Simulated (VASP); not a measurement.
# Be2Al5: geometry relaxation (part 3 of 3)

Continued. System: Be2Al5 (7 atoms in the cell). Method: Kohn-Sham DFT of a periodic cell, PBEsol, VASP PAW PBE potentials, recommended, no spin polarisation (VASP 6.6.1); cutoff 600 eV, 3×3×7 k-mesh, fermi-dirac of 0.05 eV. The structure was built on a prototype by a generator; it need not be a known phase. It belongs to a series of runs on one base structure; here: xc = PBEsol.

Geometry of the input (Å; fractional positions):
```
6.4106  0.0000  0.0000
0.0000  6.4106  0.0000
0.0000  0.0000  2.6881
Be 0.5000  0.0000  0.0000
Be 0.0000  0.5000  0.0000
Al 0.7907  0.7907  0.5000
Al 0.2093  0.2093  0.5000
Al 0.2093  0.7907  0.5000
Al 0.7907  0.2093  0.5000
Al 0.5000  0.5000  0.5000
```

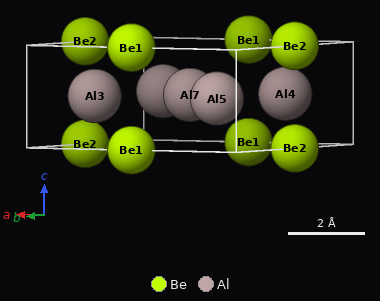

Fig. 1: The geometry at step 5, counting from 0 (spheres-only view of the cell of the calculation, seen at an oblique angle; atoms are numbered from 1 in the order of the input).

### Parts of OUTCAR, continued
```
 -----------------------------------------------------------------------------
  energy-cutoff  :      600.00
  volume of cell :      108.62
      direct lattice vectors                 reciprocal lattice vectors
     6.319512950  0.000000000  0.000000000     0.158240043  0.000000000  0.000000000
     0.000000000  6.319512950  0.000000000     0.000000000  0.158240043  0.000000000
     0.000000000 -0.000000000  2.719830455     0.000000000 -0.000000000  0.367669977

 POSITION                                       TOTAL-FORCE (eV/Angst)
 -----------------------------------------------------------------------------------
      3.15976      0.00000      0.00000         0.000000      0.000000      0.000000
      0.00000      3.15976      0.00000         0.000000      0.000000      0.000000
      5.00330      5.00330      1.35992        -0.006279     -0.006279     -0.000000
      1.31622      1.31622      1.35992         0.006279      0.006279      0.000000
      1.31622      5.00330      1.35992         0.006279     -0.006279     -0.000000
      5.00330      1.31622      1.35992        -0.006279      0.006279      0.000000
      3.15976      3.15976      1.35992         0.000000      0.000000      0.000000
 -----------------------------------------------------------------------------------
    total drift:                                0.000000      0.000000      0.000000

  FREE ENERGIE OF THE ION-ELECTRON SYSTEM (eV)
  ---------------------------------------------------
  free  energy   TOTEN  =       -25.5596141146 eV

  energy  without entropy=      -25.5417087600  energy(sigma->0) =      -25.55066144

--------------------------------------- Ionic step        9  -------------------------------------------

 number of electron      19.0000000 magnetization

------------------------ aborting loop because EDIFF is reached ----------------------------------------

  FORCE on cell =-STRESS in cart. coord.  units (eV):
  Direction    XX          YY          ZZ          XY          YZ          ZX
  --------------------------------------------------------------------------------------
  -------------------------------------------------------------------------------------
  Total        0.1875584      0.1875584     -0.0576923      0.0000000     -0.0000000      0.0000000
  in kB        2.7650777      2.7650777     -0.8505283      0.0000000     -0.0000000      0.0000000
  external PRESSURE =       1.5598757 kB  Pullay stress =       0.0000000 kB

 VOLUME and BASIS-vectors are now :
 -----------------------------------------------------------------------------
  energy-cutoff  :      600.00
  volume of cell :      108.68
      direct lattice vectors                 reciprocal lattice vectors
     6.319938004  0.000000000  0.000000000     0.158229400  0.000000000  0.000000000
     0.000000000  6.319938004  0.000000000     0.000000000  0.158229400  0.000000000
     0.000000000 -0.000000000  2.720909409     0.000000000 -0.000000000  0.367524180

 POSITION                                       TOTAL-FORCE (eV/Angst)
 -----------------------------------------------------------------------------------
      3.15997      0.00000      0.00000         0.000000      0.000000      0.000000
      0.00000      3.15997      0.00000         0.000000     -0.000000      0.000000
      5.00369      5.00369      1.36045        -0.006843     -0.006843     -0.000000
      1.31625      1.31625      1.36045         0.006843      0.006843      0.000000
      1.31625      5.00369      1.36045         0.006843     -0.006843     -0.000000
      5.00369      1.31625      1.36045        -0.006843      0.006843      0.000000
      3.15997      3.15997      1.36045         0.000000     -0.000000      0.000000
 -----------------------------------------------------------------------------------
    total drift:                                0.000000     -0.000000      0.000000

  FREE ENERGIE OF THE ION-ELECTRON SYSTEM (eV)
  ---------------------------------------------------
  free  energy   TOTEN  =       -25.5596242432 eV

  energy  without entropy=      -25.5417770862  energy(sigma->0) =      -25.55070066

--------------------------------------- Ionic step       10  -------------------------------------------

 number of electron      19.0000000 magnetization

 Free energy of the ion-electron system (eV)
  ---------------------------------------------------
  ext. energy  EPLUGINS =         0.00000000
  ---------------------------------------------------
  free energy    TOTEN  =       -25.55989832 eV

  energy without entropy =      -25.54155065  energy(sigma->0) =      -25.55072448

 E-fermi :   6.5858     XC(G=0):  -9.9416

 val. band max:        6.5356894264   @ k =   0.0000   0.0000   0.4286
 cond. band min:       6.7493494272   @ k =   0.3333   0.0000   0.1429
 fundamental gap:      0.2136600007
 Fermi energy:         6.5858002744

 k-point     1 :       0.0000    0.0000    0.0000
  band No.  band energies     occupation
      1      -3.7761      2.00000
      2      -0.6570      2.00000
      3      -0.6570      2.00000
      4       0.0314      2.00000
      5       0.1553      2.00000
      6       2.8073      2.00000
      7       2.8073      2.00000
      8       3.1753      2.00000
      9       4.2699      2.00000
     10       9.1279      0.00000
     11       9.1279      0.00000
     12      10.4756      0.00000
     13      11.1476      0.00000

 k-point     2 :       0.3333    0.0000    0.0000
  band No.  band energies     occupation
      1      -3.3867      2.00000
      2      -2.2280      2.00000
      3      -0.2935      2.00000
      4       0.4284      2.00000
      5       1.0596      2.00000
      6       1.4246      2.00000
      7       2.5845      2.00000
      8       5.6111      2.00000
      9       5.6566      2.00000
     10       6.4581      1.85575
     11       9.2037      0.00000
     12       9.2510      0.00000
     13       9.4853      0.00000

 k-point     3 :       0.3333    0.3333    0.0000
  band No.  band energies     occupation
      1      -2.9999      2.00000
      2      -1.9229      2.00000
      3      -1.7562      2.00000
      4      -0.6850      2.00000
      5       2.4981      2.00000
      6       2.9066      2.00000
      7       3.6139      2.00000
      8       4.4793      2.00000
      9       6.0764      1.99992
     10       6.4554      1.86264
     11       7.4113      0.00000
     12       7.5556      0.00000
     13       8.5378      0.00000

 k-point     4 :       0.0000    0.0000    0.1429
  band No.  band energies     occupation
      1      -3.3850      2.00000
      2      -0.2556      2.00000
      3      -0.2556      2.00000
      4       0.4235      2.00000
      5       0.4850      2.00000
      6       3.1881      2.00000
      7       3.1881      2.00000
      8       3.5701      2.00000
      9       4.5843      2.00000
     10       9.4335      0.00000
     11       9.4335      0.00000
     12       9.4838      0.00000
     13      10.8377      0.00000

 k-point     5 :       0.3333    0.0000    0.1429
  band No.  band energies     occupation
      1      -2.9960      2.00000
      2      -1.8381      2.00000
      3       0.1071      2.00000
      4       0.7901      2.00000
      5       1.4535      2.00000
      6       1.7865      2.00000
      7       2.9507      2.00000
      8       5.9787      1.99999
      9       6.0318      1.99997
     10       6.7493      0.07316
     11       9.5002      0.00000
     12       9.5421      0.00000
     13       9.7693      0.00000

 [... the levels of 6 k-points are left out ...]

 k-point    12 :       0.3333    0.3333    0.4286
  band No.  band energies     occupation
      1       0.4201      2.00000
      2       1.4849      2.00000
      3       1.6387      2.00000
      4       2.6400      2.00000
      5       3.2756      2.00000
      6       4.1160      2.00000
      7       4.3012      2.00000
      8       5.2828      2.00000
      9       6.0240      1.99997
     10       6.3240      1.98941
     11       6.8910      0.00445
     12       7.8495      0.00000
     13       8.4170      0.00000

------------------------ aborting loop because EDIFF is reached ----------------------------------------

  FORCE on cell =-STRESS in cart. coord.  units (eV):
  Direction    XX          YY          ZZ          XY          YZ          ZX
  --------------------------------------------------------------------------------------
  -------------------------------------------------------------------------------------
  Total        0.0452831      0.0452831     -0.0092845      0.0000000     -0.0000000      0.0000000
  in kB        0.6665763      0.6665763     -0.1366705      0.0000000     -0.0000000      0.0000000
  external PRESSURE =       0.3988273 kB  Pullay stress =       0.0000000 kB

 VOLUME and BASIS-vectors are now :
 -----------------------------------------------------------------------------
  energy-cutoff  :      600.00
  volume of cell :      108.84
      direct lattice vectors                 reciprocal lattice vectors
     6.326593202  0.000000000  0.000000000     0.158062952  0.000000000  0.000000000
     0.000000000  6.326593202  0.000000000     0.000000000  0.158062952  0.000000000
     0.000000000 -0.000000000  2.719297485     0.000000000 -0.000000000  0.367742038

 POSITION                                       TOTAL-FORCE (eV/Angst)
 -----------------------------------------------------------------------------------
      3.16330      0.00000      0.00000         0.000000      0.000000      0.000000
      0.00000      3.16330      0.00000         0.000000      0.000000      0.000000
      5.00864      5.00864      1.35965        -0.003741     -0.003741     -0.000000
      1.31795      1.31795      1.35965         0.003741      0.003741      0.000000
      1.31795      5.00864      1.35965         0.003741     -0.003741     -0.000000
      5.00864      1.31795      1.35965        -0.003741      0.003741      0.000000
      3.16330      3.16330      1.35965         0.000000      0.000000      0.000000
 -----------------------------------------------------------------------------------
    total drift:                                0.000000     -0.000000      0.000000

  FREE ENERGIE OF THE ION-ELECTRON SYSTEM (eV)
  ---------------------------------------------------
  free  energy   TOTEN  =       -25.5598983166 eV

  energy  without entropy=      -25.5415506530  energy(sigma->0) =      -25.55072448

 reached required accuracy - stopping structural energy minimisation
```

### CONTCAR
```
Be2Al5
   1.00000000000000
     6.3265932024766496    0.0000000000000000    0.0000000000000000
     0.0000000000000000    6.3265932024766496    0.0000000000000000
     0.0000000000000000   -0.0000000000000000    2.7192974851306131
  Be              Al
     2     5
Direct
     0.5000000000000000    0.0000000000000000    0.0000000000000000
     0.0000000000000000    0.5000000000000000    0.0000000000000000
     0.7916806405477607    0.7916806405477607    0.5000000000000000
     0.2083193594522393    0.2083193594522393    0.5000000000000000
     0.2083193594522393    0.7916806405477607    0.5000000000000000
     0.7916806405477607    0.2083193594522393    0.5000000000000000
     0.5000000000000000    0.5000000000000000    0.5000000000000000

  0.00000000E+00  0.00000000E+00  0.00000000E+00
  0.00000000E+00  0.00000000E+00  0.00000000E+00
  0.00000000E+00  0.00000000E+00  0.00000000E+00
  0.00000000E+00  0.00000000E+00  0.00000000E+00
  0.00000000E+00  0.00000000E+00  0.00000000E+00
  0.00000000E+00  0.00000000E+00  0.00000000E+00
  0.00000000E+00  0.00000000E+00  0.00000000E+00
```

### Trajectory as extended XYZ (Å, eV, eV/Å), 10 frames, from step=0 to step=9
```
7
Lattice="6.4106 0.0000 0.0000 0.0000 6.4106 0.0000 0.0000 0.0000 2.6881" Properties=species:S:1:pos:R:3:forces:R:3 step=0 energy=-25.54256
Be    3.2053    0.0000    0.0000    0.0000   0.0000   0.0000
Be    0.0000    3.2053    0.0000    0.0000   0.0000   0.0000
Al    5.0686    5.0686    1.3440    0.0318   0.0318   0.0000
Al    1.3420    1.3420    1.3440   -0.0318  -0.0318   0.0000
Al    1.3420    5.0686    1.3440   -0.0318   0.0318   0.0000
Al    5.0686    1.3420    1.3440    0.0318  -0.0318   0.0000
Al    3.2053    3.2053    1.3440    0.0000   0.0000   0.0000
7
Lattice="6.3772 0.0000 0.0000 0.0000 6.3772 0.0000 0.0000 -0.0000 2.6836" Properties=species:S:1:pos:R:3:forces:R:3 step=1 energy=-25.54842
Be    3.1886    6.3772    0.0000    0.0000   0.0000   0.0000
Be    0.0000    3.1886    0.0000    0.0000   0.0000   0.0000
Al    5.0437    5.0437    1.3418    0.0289   0.0289   0.0000
Al    1.3335    1.3335    1.3418   -0.0289  -0.0289   0.0000
Al    1.3335    5.0437    1.3418   -0.0289   0.0289   0.0000
Al    5.0437    1.3335    1.3418    0.0289  -0.0289   0.0000
Al    3.1886    3.1886    1.3418    0.0000   0.0000   0.0000
7
Lattice="6.3621 0.0000 0.0000 0.0000 6.3621 0.0000 0.0000 -0.0000 2.6816" Properties=species:S:1:pos:R:3:forces:R:3 step=2 energy=-25.54912
Be    3.1811    0.0000    0.0000    0.0000   0.0000   0.0000
Be    0.0000    3.1811    0.0000    0.0000   0.0000   0.0000
Al    5.0325    5.0325    1.3408    0.0266   0.0266   0.0000
Al    1.3296    1.3296    1.3408   -0.0266  -0.0266   0.0000
Al    1.3296    5.0325    1.3408   -0.0266   0.0266   0.0000
Al    5.0325    1.3296    1.3408    0.0266  -0.0266   0.0000
Al    3.1811    3.1811    1.3408    0.0000   0.0000   0.0000
7
Lattice="6.3388 0.0000 0.0000 0.0000 6.3388 0.0000 0.0000 -0.0000 2.6917" Properties=species:S:1:pos:R:3:forces:R:3 step=3 energy=-25.55402
Be    3.1694    6.3388    0.0000    0.0000   0.0000   0.0000
Be    0.0000    3.1694    0.0000    0.0000   0.0000   0.0000
Al    5.0158    5.0158    1.3458    0.0179   0.0179   0.0000
Al    1.3230    1.3230    1.3458   -0.0179  -0.0179   0.0000
Al    1.3230    5.0158    1.3458   -0.0179   0.0179   0.0000
Al    5.0158    1.3230    1.3458    0.0179  -0.0179   0.0000
Al    3.1694    3.1694    1.3458    0.0000   0.0000   0.0000
7
Lattice="6.2690 0.0000 0.0000 0.0000 6.2690 0.0000 0.0000 -0.0000 2.7218" Properties=species:S:1:pos:R:3:forces:R:3 step=4 energy=-25.54638
Be    3.1345    0.0000    0.0000    0.0000   0.0000   0.0000
Be    0.0000    3.1345    0.0000    0.0000   0.0000   0.0000
Al    4.9658    4.9658    1.3609   -0.0350  -0.0350   0.0000
Al    1.3032    1.3032    1.3609    0.0350   0.0350   0.0000
Al    1.3032    4.9658    1.3609    0.0350  -0.0350   0.0000
Al    4.9658    1.3032    1.3609   -0.0350   0.0350   0.0000
Al    3.1345    3.1345    1.3609    0.0000   0.0000   0.0000
7
Lattice="6.3198 0.0000 0.0000 0.0000 6.3198 0.0000 0.0000 -0.0000 2.6999" Properties=species:S:1:pos:R:3:forces:R:3 step=5 energy=-25.55627
Be    3.1599    0.0000    0.0000    0.0000   0.0000   0.0000
Be    0.0000    3.1599    0.0000    0.0000   0.0000   0.0000
Al    5.0021    5.0021    1.3499    0.0069   0.0069   0.0000
Al    1.3176    1.3176    1.3499   -0.0069  -0.0069   0.0000
Al    1.3176    5.0021    1.3499   -0.0069   0.0069   0.0000
Al    5.0021    1.3176    1.3499    0.0069  -0.0069   0.0000
Al    3.1599    3.1599    1.3499    0.0000   0.0000   0.0000
7
Lattice="6.3128 0.0000 0.0000 0.0000 6.3128 0.0000 0.0000 -0.0000 2.7029" Properties=species:S:1:pos:R:3:forces:R:3 step=6 energy=-25.55642
Be    3.1564    0.0000    0.0000    0.0000   0.0000   0.0000
Be    0.0000    3.1564    0.0000    0.0000   0.0000   0.0000
Al    4.9972    4.9972    1.3514    0.0022   0.0022   0.0000
Al    1.3156    1.3156    1.3514   -0.0022  -0.0022   0.0000
Al    1.3156    4.9972    1.3514   -0.0022   0.0022   0.0000
Al    4.9972    1.3156    1.3514    0.0022  -0.0022   0.0000
Al    3.1564    3.1564    1.3514    0.0000   0.0000   0.0000
7
Lattice="6.3195 0.0000 0.0000 0.0000 6.3195 0.0000 0.0000 -0.0000 2.7198" Properties=species:S:1:pos:R:3:forces:R:3 step=7 energy=-25.55961
Be    3.1598    0.0000    0.0000    0.0000   0.0000   0.0000
Be    0.0000    3.1598    0.0000    0.0000   0.0000   0.0000
Al    5.0033    5.0033    1.3599   -0.0063  -0.0063   0.0000
Al    1.3162    1.3162    1.3599    0.0063   0.0063   0.0000
Al    1.3162    5.0033    1.3599    0.0063  -0.0063   0.0000
Al    5.0033    1.3162    1.3599   -0.0063   0.0063   0.0000
Al    3.1598    3.1598    1.3599    0.0000   0.0000   0.0000
7
Lattice="6.3199 0.0000 0.0000 0.0000 6.3199 0.0000 0.0000 -0.0000 2.7209" Properties=species:S:1:pos:R:3:forces:R:3 step=8 energy=-25.55962
Be    3.1600    0.0000    0.0000    0.0000   0.0000   0.0000
Be    0.0000    3.1600    0.0000    0.0000   0.0000   0.0000
Al    5.0037    5.0037    1.3605   -0.0068  -0.0068   0.0000
Al    1.3163    1.3163    1.3605    0.0068   0.0068   0.0000
Al    1.3163    5.0037    1.3605    0.0068  -0.0068   0.0000
Al    5.0037    1.3163    1.3605   -0.0068   0.0068   0.0000
Al    3.1600    3.1600    1.3605    0.0000   0.0000   0.0000
7
Lattice="6.3266 0.0000 0.0000 0.0000 6.3266 0.0000 0.0000 -0.0000 2.7193" Properties=species:S:1:pos:R:3:forces:R:3 step=9 energy=-25.55990
Be    3.1633    0.0000    0.0000    0.0000   0.0000   0.0000
Be    0.0000    3.1633    0.0000    0.0000   0.0000   0.0000
Al    5.0086    5.0086    1.3596   -0.0037  -0.0037   0.0000
Al    1.3180    1.3180    1.3596    0.0037   0.0037   0.0000
Al    1.3180    5.0086    1.3596    0.0037  -0.0037   0.0000
Al    5.0086    1.3180    1.3596   -0.0037   0.0037   0.0000
Al    3.1633    3.1633    1.3596    0.0000   0.0000   0.0000
```

### Summary

```csv
quantity,value
outcome,converged
space group (tolerance 0.01 Å),P4/mmm (123)
electrons treated,19
free energy,−25.5599 eV
Fermi energy,6.586 eV
gap on the k-point mesh,none (metallic)
pressure,0.04 GPa
final volume,108.84 Å³
largest force (length of the vector) at the end,0.005 eV/Å
final cell,"a = 6.327 Å, b = 6.327 Å, c = 2.719 Å, α = 90.00°, β = 90.00°, γ = 90.00°"
hardware,"1 thread of Intel Xeon (Granite Rapids), 64 GiB of memory available, shared host"
wall time,52 s
peak memory,0.25 GiB
```

A second look at the settings:

There is a warning in the output of the VASP run above:

```
Your highest band is occupied at some k-points! Unless you are
performing a calculation for an insulator or semiconductor, without
unoccupied bands, you have included TOO FEW BANDS!! Please increase
the parameter NBANDS in file INCAR to ensure that the highest band
is unoccupied at all k-points. It is always recommended to include
a few unoccupied bands to accelerate the convergence of
molecular-dynamics runs (even for insulators or semiconductors),
since the presence of unoccupied bands improves wavefunction
prediction and helps to suppress 'band-crossings'.
```

With 13 bands the highest one wasn't always empty. A run without an empty band can't tell whether further states should be occupied, and if they should, its results are off.

The run was repeated with this line in the INCAR, all else as before:

```
NBANDS = 19
```

The warning no longer appears.

|  | first run | second run |
| --- | --- | --- |
| energy per atom, σ → 0 (eV) | -3.6501 | -3.6501 |
| relaxed volume per atom (Å³) | 15.55 | 15.55 |
| relaxed length of the first cell vector (Å) | 6.327 | 6.327 |
| relaxed length of the third cell vector (Å) | 2.719 | 2.719 |

Here the values hardly move, which could only be known by checking.

Both runs used VASP 6.6.1, the later one in a build with local bug fixes. The second took 77 s on one core of an Intel Xeon 6975P-C, on a shared host.

Launch command:

```sh
cat potpaw_PBE.64/Be/POTCAR potpaw_PBE.64/Al/POTCAR > POTCAR
mpirun -np 1 vasp_std > vasp.out
```
